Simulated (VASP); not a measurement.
**Geometry relaxation of Ga4PN3 (part 4 of 5)**

Continued. System: Ga4PN3 (Cm, 8 atoms in the cell). Method: Kohn-Sham DFT of a periodic cell, LDA, VASP PAW LDA potentials, recommended, no spin polarisation (VASP 6.6.1); cutoff 300 eV, 4×4×3 k-mesh, Gaussian smearing of 0.02 eV. 

Geometry of the input (Å; fractional positions):
```
-2.3716  2.3716  0.0000
-2.3716  -4.7432  2.3716
2.3716  2.3716  4.7432
Ga 0.0000  0.0000  0.0000
Ga 0.7500  0.5000  0.2500
Ga 0.5000  -0.0000  0.5000
Ga 0.2500  0.5000  0.7500
N  0.5625  0.1250  0.1875
N  0.3125  0.6250  0.4375
N  0.0625  0.1250  0.6875
P  0.8125  0.6250  0.9375
```

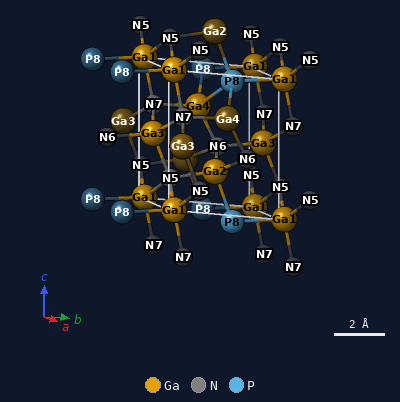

The geometry at step 3, counting from 0 (ball-and-stick view of the cell of the calculation, seen slightly off an axis; neighbours outside the cell are drawn fainter; atoms are numbered from 1 in the order of the input).

Parts of OUTCAR, continued:
```
 -----------------------------------------------------------------------------
  energy-cutoff  :      300.00
  volume of cell :       97.97
      direct lattice vectors                 reciprocal lattice vectors
    -2.301842248  2.301842248  0.000000000    -0.271254643  0.163179993  0.054356556
    -2.318944929 -4.620787177  2.299546723    -0.108074650 -0.108074650  0.108713113
     2.313581001  2.313581001  4.599987073     0.054026827  0.054026827  0.163045919

 POSITION                                       TOTAL-FORCE (eV/Angst)
 -----------------------------------------------------------------------------------
     -0.15478     -0.15478      0.15693        -0.001605     -0.001605      0.001240
     -2.21739      0.08446      2.43146         0.000003      0.000003     -0.002597
     -2.26684     -2.26684      4.55479         0.001369      0.001369     -0.000735
      0.02213      0.02213      4.33324         0.001837      0.001837      0.001864
     -1.15281      1.14903      1.25056         0.000454      0.000454     -0.000874
     -1.15516     -1.15516      3.43973        -0.000241     -0.000241     -0.000316
      1.17691      1.17691      3.35067         0.001901      0.001901      0.001569
     -1.17342      1.12842      5.78098        -0.003717     -0.003717     -0.000152
 -----------------------------------------------------------------------------------
    total drift:                                0.000647      0.000502     -0.000840

  FREE ENERGIE OF THE ION-ELECTRON SYSTEM (eV)
  ---------------------------------------------------
  free  energy   TOTEN  =       -51.1865294151 eV

  energy  without entropy=      -51.1858118683  energy(sigma->0) =      -51.18617064

--------------------------------------- Ionic step       30  -------------------------------------------

 number of electron      72.0000037 magnetization

 Free energy of the ion-electron system (eV)
  ---------------------------------------------------
  ext. energy  EPLUGINS =         0.00000000
  ---------------------------------------------------
  free energy    TOTEN  =       -51.18653212 eV

  energy without entropy =      -51.18581458  energy(sigma->0) =      -51.18617335

 E-fermi :   7.4252     XC(G=0): -12.0086

 val. band max:        7.4199593109   @ k =   0.0000   0.5000   0.0000
 cond. band min:       8.0368613972   @ k =   0.0000   0.5000   0.0000
 fundamental gap:      0.6169020862
 Fermi energy:         7.4252229436

 k-point     1 :       0.0000    0.0000    0.0000
  band No.  band energies     occupation
      1     -10.3247      2.00000
      2      -9.6381      2.00000
      3      -9.4714      2.00000
      4      -8.2270      2.00000
      5      -8.1441      2.00000
      6      -8.1390      2.00000
      7      -8.0857      2.00000
      8      -8.0668      2.00000
      9      -8.0347      2.00000
     10      -8.0202      2.00000
     11      -8.0123      2.00000
     12      -7.9545      2.00000
     13      -7.9067      2.00000
     14      -7.9064      2.00000
     15      -7.8700      2.00000
     16      -7.8646      2.00000
     17      -7.8177      2.00000
     18      -7.7854      2.00000
     19      -7.7348      2.00000
     20      -7.7019      2.00000
     21      -7.6713      2.00000
     22      -6.4030      2.00000
     23      -6.3386      2.00000
     24      -4.3480      2.00000
     25      -1.7283      2.00000
     26      -0.6102      2.00000
     27      -0.2098      2.00000
     28       2.3162      2.00000
     29       2.4795      2.00000
     30       3.2586      2.00000
     31       3.4978      2.00000
     32       4.4856      2.00000
     33       4.7100      2.00000
     34       5.8014      2.00000
     35       6.3188      2.00000
     36       7.3349      2.00000
     37       7.4189      1.34559
     38       9.1288      0.00000
     39      10.4642      0.00000
     40      11.5365      0.00000
     41      12.0171      0.00000
     42      13.0308      0.00000
     43      13.7911      0.00000

 k-point     2 :       0.2500   -0.0000   -0.0000
  band No.  band energies     occupation
      1      -9.9909      2.00000
      2      -9.5636      2.00000
      3      -9.4513      2.00000
      4      -8.2416      2.00000
      5      -8.1018      2.00000
      6      -8.0895      2.00000
      7      -8.0600      2.00000
      8      -8.0335      2.00000
      9      -8.0199      2.00000
     10      -7.9813      2.00000
     11      -7.9587      2.00000
     12      -7.9244      2.00000
     13      -7.8947      2.00000
     14      -7.8685      2.00000
     15      -7.8493      2.00000
     16      -7.7975      2.00000
     17      -7.7832      2.00000
     18      -7.7598      2.00000
     19      -7.7354      2.00000
     20      -7.7148      2.00000
     21      -7.6900      2.00000
     22      -6.2429      2.00000
     23      -6.0741      2.00000
     24      -3.8395      2.00000
     25      -0.8521      2.00000
     26      -0.5326      2.00000
     27      -0.2870      2.00000
     28       1.3497      2.00000
     29       1.6343      2.00000
     30       2.3172      2.00000
     31       2.8083      2.00000
     32       3.4648      2.00000
     33       3.7252      2.00000
     34       4.3983      2.00000
     35       5.0491      2.00000
     36       5.6533      2.00000
     37       9.4465      0.00000
     38      10.5758      0.00000
     39      10.9262      0.00000
     40      11.6731      0.00000
     41      11.9561      0.00000
     42      12.7377      0.00000
     43      13.2030      0.00000

 k-point     3 :       0.5000   -0.0000   -0.0000
  band No.  band energies     occupation
      1      -9.6957      2.00000
      2      -9.4964      2.00000
      3      -9.4612      2.00000
      4      -8.2474      2.00000
      5      -8.0995      2.00000
      6      -8.0872      2.00000
      7      -8.0553      2.00000
      8      -8.0043      2.00000
      9      -7.9841      2.00000
     10      -7.9642      2.00000
     11      -7.9425      2.00000
     12      -7.9168      2.00000
     13      -7.8769      2.00000
     14      -7.8569      2.00000
     15      -7.8281      2.00000
     16      -7.7855      2.00000
     17      -7.7653      2.00000
     18      -7.7468      2.00000
     19      -7.7310      2.00000
     20      -7.7235      2.00000
     21      -6.5630      2.00000
     22      -6.4260      2.00000
     23      -6.0065      2.00000
     24      -3.5065      2.00000
     25      -0.7036      2.00000
     26      -0.5258      2.00000
     27       0.0215      2.00000
     28       0.2055      2.00000
     29       1.4638      2.00000
     30       1.6895      2.00000
     31       2.6182      2.00000
     32       2.7547      2.00000
     33       3.0612      2.00000
     34       3.2170      2.00000
     35       3.7204      2.00000
     36       4.9110      2.00000
     37      10.0602      0.00000
     38      10.8450      0.00000
     39      11.2563      0.00000
     40      11.5515      0.00000
     41      11.9094      0.00000
     42      12.1810      0.00000
     43      12.5173      0.00000

 k-point     4 :       0.0000    0.2500    0.0000
  band No.  band energies     occupation
      1     -10.1967      2.00000
      2      -9.7045      2.00000
      3      -9.4751      2.00000
      4      -8.2317      2.00000
      5      -8.1339      2.00000
      6      -8.1283      2.00000
      7      -8.0736      2.00000
      8      -8.0501      2.00000
      9      -8.0199      2.00000
     10      -8.0126      2.00000
     11      -8.0051      2.00000
     12      -7.9544      2.00000
     13      -7.9244      2.00000
     14      -7.9032      2.00000
     15      -7.8491      2.00000
     16      -7.8448      2.00000
     17      -7.7868      2.00000
     18      -7.7752      2.00000
     19      -7.7408      2.00000
     20      -7.7097      2.00000
     21      -7.6677      2.00000
     22      -6.8446      2.00000
     23      -6.3175      2.00000
     24      -4.4291      2.00000
     25      -1.2870      2.00000
     26      -0.6532      2.00000
     27      -0.2431      2.00000
     28       2.2746      2.00000
     29       2.8500      2.00000
     30       3.7611      2.00000
     31       3.9791      2.00000
     32       4.3657      2.00000
     33       4.5680      2.00000
     34       4.7175      2.00000
     35       6.2311      2.00000
     36       7.4111      1.68208
     37       8.4119      0.00000
     38       8.6822      0.00000
     39       9.7190      0.00000
     40      11.3287      0.00000
     41      12.2687      0.00000
     42      12.7836      0.00000
     43      13.4987      0.00000

 k-point     5 :       0.2500    0.2500   -0.0000
  band No.  band energies     occupation
      1      -9.8463      2.00000
      2      -9.6445      2.00000
      3      -9.4551      2.00000
      4      -8.2449      2.00000
      5      -8.0936      2.00000
      6      -8.0795      2.00000
      7      -8.0608      2.00000
      8      -8.0256      2.00000
      9      -8.0030      2.00000
     10      -7.9805      2.00000
     11      -7.9476      2.00000
     12      -7.9312      2.00000
     13      -7.9064      2.00000
     14      -7.8761      2.00000
     15      -7.8386      2.00000
     16      -7.8045      2.00000
     17      -7.7863      2.00000
     18      -7.7511      2.00000
     19      -7.7310      2.00000
     20      -7.7058      2.00000
     21      -7.4786      2.00000
     22      -6.7967      2.00000
     23      -6.0712      2.00000
     24      -3.9807      2.00000
     25      -0.9785      2.00000
     26      -0.4682      2.00000
     27       0.5500      2.00000
     28       1.2455      2.00000
     29       1.8742      2.00000
     30       2.3436      2.00000
     31       2.9832      2.00000
     32       3.3862      2.00000
     33       3.8388      2.00000
     34       4.4883      2.00000
     35       4.8045      2.00000
     36       5.3216      2.00000
     37       9.6483      0.00000
     38      10.1468      0.00000
     39      10.6967      0.00000
     40      11.6863      0.00000
     41      11.9229      0.00000
     42      12.3100      0.00000
     43      12.9144      0.00000

 [... the levels of 11 k-points are left out ...]

 k-point    17 :       0.0000   -0.2500    0.3333
  band No.  band energies     occupation
      1     -10.1019      2.00000
      2      -9.6503      2.00000
      3      -9.5346      2.00000
      4      -8.2319      2.00000
      5      -8.1212      2.00000
      6      -8.0928      2.00000
      7      -8.0664      2.00000
      8      -8.0179      2.00000
      9      -8.0173      2.00000
     10      -8.0006      2.00000
     11      -7.9821      2.00000
     12      -7.9406      2.00000
     13      -7.9131      2.00000
     14      -7.8936      2.00000
     15      -7.8733      2.00000
     16      -7.8313      2.00000
     17      -7.7953      2.00000
     18      -7.7841      2.00000
     19      -7.7664      2.00000
     20      -7.7081      2.00000
     21      -7.6787      2.00000
     22      -6.9111      2.00000
     23      -6.6020      2.00000
     24      -4.8916      2.00000
     25      -0.8472      2.00000
     26      -0.4016      2.00000
     27       1.4150      2.00000
     28       2.3805      2.00000
     29       2.8538      2.00000
     30       3.1944      2.00000
     31       3.2925      2.00000
     32       3.7925      2.00000
     33       4.3689      2.00000
     34       4.5229      2.00000
     35       5.3660      2.00000
     36       7.2319      2.00000
     37       8.8523      0.00000
     38       9.6021      0.00000
     39      10.7045      0.00000
     40      11.2746      0.00000
     41      11.8023      0.00000
     42      12.4929      0.00000
     43      12.9671      0.00000

------------------------ aborting loop because EDIFF is reached ----------------------------------------

  FORCE on cell =-STRESS in cart. coord.  units (eV):
  Direction    XX          YY          ZZ          XY          YZ          ZX
  --------------------------------------------------------------------------------------
  -------------------------------------------------------------------------------------
  Total       -0.0071872     -0.0071872     -0.0058584      0.0053821      0.0015310      0.0015310
  in kB       -0.1175264     -0.1175264     -0.0957985      0.0880101      0.0250349      0.0250356
  external PRESSURE =      -0.1102838 kB  Pullay stress =       0.0000000 kB

 VOLUME and BASIS-vectors are now :
 -----------------------------------------------------------------------------
  energy-cutoff  :      300.00
  volume of cell :       97.98
      direct lattice vectors                 reciprocal lattice vectors
    -2.301789679  2.301789679  0.000000000    -0.271257039  0.163187519  0.054356136
    -2.319144992 -4.620934672  2.299546455    -0.108069520 -0.108069520  0.108712272
     2.313743639  2.313743639  4.600127677     0.054022605  0.054022605  0.163041362

 POSITION                                       TOTAL-FORCE (eV/Angst)
 -----------------------------------------------------------------------------------
     -0.15482     -0.15482      0.15699        -0.000664     -0.000664      0.000970
     -2.21745      0.08434      2.43133        -0.000003     -0.000003     -0.001140
     -2.26687     -2.26687      4.55486         0.000744      0.000744     -0.000198
      0.02219      0.02219      4.33332         0.000688      0.000688      0.000442
     -1.15273      1.14906      1.25059         0.000192      0.000192      0.000288
     -1.15521     -1.15521      3.43980         0.001028      0.001028     -0.001157
      1.17709      1.17709      3.35086         0.000411      0.000411      0.001038
     -1.17347      1.12832      5.78112        -0.002395     -0.002395     -0.000241
 -----------------------------------------------------------------------------------
    total drift:                                0.000514      0.000370     -0.000100

  FREE ENERGIE OF THE ION-ELECTRON SYSTEM (eV)
  ---------------------------------------------------
  free  energy   TOTEN  =       -51.1865321234 eV

  energy  without entropy=      -51.1858145830  energy(sigma->0) =      -51.18617335

 reached required accuracy - stopping structural energy minimisation
```

CONTCAR:
```
Ga4PN3
   1.00000000000000
    -2.3017896791794885    2.3017896791794885    0.0000000000000000
    -2.3191449923675918   -4.6209346715470785    2.2995464551027731
     2.3137436390530510    2.3137436390530510    4.6001276771515016
  Ga              N               P
     4     3     1
Direct
     0.0252650604165274    0.0505301208330548    0.0088683909864081
     0.7474200910284980    0.4948401820569964    0.2811715671427716
     0.4925646856098254    0.9851293712196507    0.4977062401161130
     0.2331447560014030    0.4662895120028060    0.7089069405302937
     0.5681761658356698    0.1363523316713392    0.2037000999317270
     0.3118177033676908    0.6236354067353816    0.4360152551064559
     0.0549324122110400    0.1098648244220800    0.6735086163149407
     0.8166791255293452    0.6333582510586911    0.9401228898712897

  0.00000000E+00  0.00000000E+00  0.00000000E+00
  0.00000000E+00  0.00000000E+00  0.00000000E+00
  0.00000000E+00  0.00000000E+00  0.00000000E+00
  0.00000000E+00  0.00000000E+00  0.00000000E+00
  0.00000000E+00  0.00000000E+00  0.00000000E+00
  0.00000000E+00  0.00000000E+00  0.00000000E+00
  0.00000000E+00  0.00000000E+00  0.00000000E+00
  0.00000000E+00  0.00000000E+00  0.00000000E+00
```

Trajectory as extended XYZ (Å, eV, eV/Å), 30 frames, from step=0 to step=29:
```
8
Lattice="-2.3716 2.3716 0.0000 -2.3716 -4.7432 2.3716 2.3716 2.3716 4.7432" Properties=species:S:1:pos:R:3:forces:R:3 step=0 energy=-48.91015
Ga    0.0000    0.0000    0.0000   -2.9673  -2.9673   2.9887
Ga   -2.3716    0.0000    2.3716    3.0077   3.0077   3.0097
Ga    0.0000    2.3716    2.3716   -0.0047  -0.0047  -0.0143
Ga    0.0000    0.0000    4.7432   -0.0452  -0.0452  -5.8638
N    -1.1858    1.1858    1.1858   -0.0500  -0.0500   0.3118
N    -1.1858   -1.1858    3.5574    0.0870   0.0870   0.0239
N     1.1858    1.1858    3.5574   -0.0385  -0.0385  -0.1853
P    -1.1858    1.1858    5.9289    0.0109   0.0109  -0.2706
8
Lattice="-2.2764 2.2764 0.0000 -2.2531 -4.5295 2.2554 2.2616 2.2616 4.5130" Properties=species:S:1:pos:R:3:forces:R:3 step=1 energy=-50.69405
Ga   -0.1365   -0.1365    0.1371    0.1830   0.1830  -0.3680
Ga   -2.1301    0.1463    2.3941   -0.9605  -0.9605  -0.2374
Ga   -2.2607   -2.2607    4.5113    0.6878   0.6878  -0.4025
Ga   -0.0016   -0.0016    4.2433    0.0482   0.0482   1.0146
N    -1.1404    1.1360    1.1424    0.3862   0.3862   1.1543
N    -1.1261   -1.1261    3.3852   -0.9212  -0.9212  -0.4473
N     1.1292    1.1292    3.3761    0.5251   0.5251  -2.0133
P    -1.1370    1.1394    5.6281    0.0514   0.0514   1.2996
8
Lattice="-2.3001 2.3001 0.0000 -2.2826 -4.5827 2.2843 2.2890 2.2890 4.5702" Properties=species:S:1:pos:R:3:forces:R:3 step=2 energy=-50.92506
Ga   -0.1021   -0.1021    0.1026   -0.4732  -0.4732   0.3438
Ga   -2.1906    0.1095    2.3881   -0.0047  -0.0047   0.4574
Ga   -2.2883   -2.2883    4.5690    0.4852   0.4852  -0.2938
Ga   -0.0012   -0.0012    4.3686   -0.0479  -0.0479  -0.9377
N    -1.1517    1.1484    1.1532    0.1871   0.1871   1.0567
N    -1.1410   -1.1410    3.4280   -0.3801  -0.3801  -0.2358
N     1.1433    1.1433    3.4212    0.1945   0.1945  -1.4131
P    -1.1492    1.1509    5.7030    0.0391   0.0391   1.0225
8
Lattice="-2.3304 2.3304 0.0000 -2.3236 -4.6540 2.3153 2.3307 2.3307 4.6450" Properties=species:S:1:pos:R:3:forces:R:3 step=3 energy=-51.09301
Ga   -0.1377   -0.1377    0.1320   -0.0844  -0.0844   0.0805
Ga   -2.2097    0.1206    2.4574   -0.2008  -0.2008  -0.1248
Ga   -2.3010   -2.3010    4.6236    0.2244   0.2244  -0.3196
Ga   -0.0006   -0.0006    4.3698    0.1351   0.1351   0.5238
N    -1.1575    1.1729    1.2217   -0.0889  -0.0889   0.4881
N    -1.1752   -1.1752    3.4692    0.0595   0.0595   0.0119
N     1.1738    1.1738    3.4099    0.0343   0.0343  -0.3130
P    -1.1584    1.1720    5.8388   -0.0792  -0.0792  -0.3468
8
Lattice="-2.3228 2.3228 0.0000 -2.3134 -4.6362 2.3075 2.3202 2.3202 4.6263" Properties=species:S:1:pos:R:3:forces:R:3 step=4 energy=-51.11211
Ga   -0.1288   -0.1288    0.1246   -0.1888  -0.1888   0.1505
Ga   -2.2049    0.1179    2.4401   -0.1420  -0.1420   0.0102
Ga   -2.2978   -2.2978    4.6099    0.2802   0.2802  -0.3098
Ga   -0.0008   -0.0008    4.3694    0.0963   0.0963   0.1612
N    -1.1560    1.1668    1.2046   -0.0223  -0.0223   0.6087
N    -1.1666   -1.1666    3.4589   -0.0450  -0.0450  -0.0366
N     1.1661    1.1661    3.4127    0.0725   0.0725  -0.5582
P    -1.1561    1.1667    5.8049   -0.0510  -0.0510  -0.0260
8
Lattice="-2.2958 2.2958 0.0000 -2.3173 -4.6131 2.2878 2.3200 2.3200 4.6051" Properties=species:S:1:pos:R:3:forces:R:3 step=5 energy=-51.16691
Ga   -0.1456   -0.1456    0.1376   -0.0633  -0.0633   0.0464
Ga   -2.1899    0.1059    2.4336   -0.1583  -0.1583  -0.0993
Ga   -2.2703   -2.2703    4.5627    0.0469   0.0469  -0.2207
Ga    0.0071    0.0071    4.3344    0.1427   0.1427   0.0341
N    -1.1400    1.1558    1.2375   -0.0432  -0.0432   0.0691
N    -1.1673   -1.1673    3.4328    0.1849   0.1849   0.1019
N     1.1725    1.1725    3.3542    0.0271   0.0271   0.1332
P    -1.1386    1.1572    5.7837   -0.1367  -0.1367  -0.0646
```

(Continued in part 5 of 5.)

Time and hardware: the LDA cell relaxation behind this (8 atoms in its input) took 5.7 min on 2 MPI ranks of Intel Xeon Platinum 8259CL (Skylake/Cascade Lake). The command was `mpirun -np 2 vasp_std > vasp.out`. The host was shared, so the time is rough.

Checking the settings:

There is a fault in the input of the VASP run above. ENCUT = 300 eV lies below the default cutoff (ENMAX) of the N potential. An incomplete basis shows most in the stress, where it acts as a false pressure (Pulay stress), and so also in a relaxed cell. The usual choice for stresses is about 1.3 times the largest ENMAX.

So the calculation was run again with this line in the INCAR, all else as before:

```
ENCUT = 520
```

|  | first run | second run |
| --- | --- | --- |
| relaxed volume per atom (Å³) | 12.25 | 12.99 |
| relaxed length of the first cell vector (Å) | 3.255 | 3.320 |
| relaxed length of the second cell vector (Å) | 5.659 | 5.765 |
| relaxed length of the third cell vector (Å) | 5.645 | 5.764 |

With the change the relaxed volume per atom grows by 0.74 Å³ (6.0 %). As far as this setting goes, the second run's values are the better ones. The other settings and the input cell are as before, and weren't tested. The table's cell vectors are those of the input file, which needn't be the axes named or drawn above.

Both runs used VASP 6.6.1, the later one in a build with local bug fixes that don't change this comparison. The second took 9.7 min on one core of an Intel Xeon 6975P-C, on a shared host.
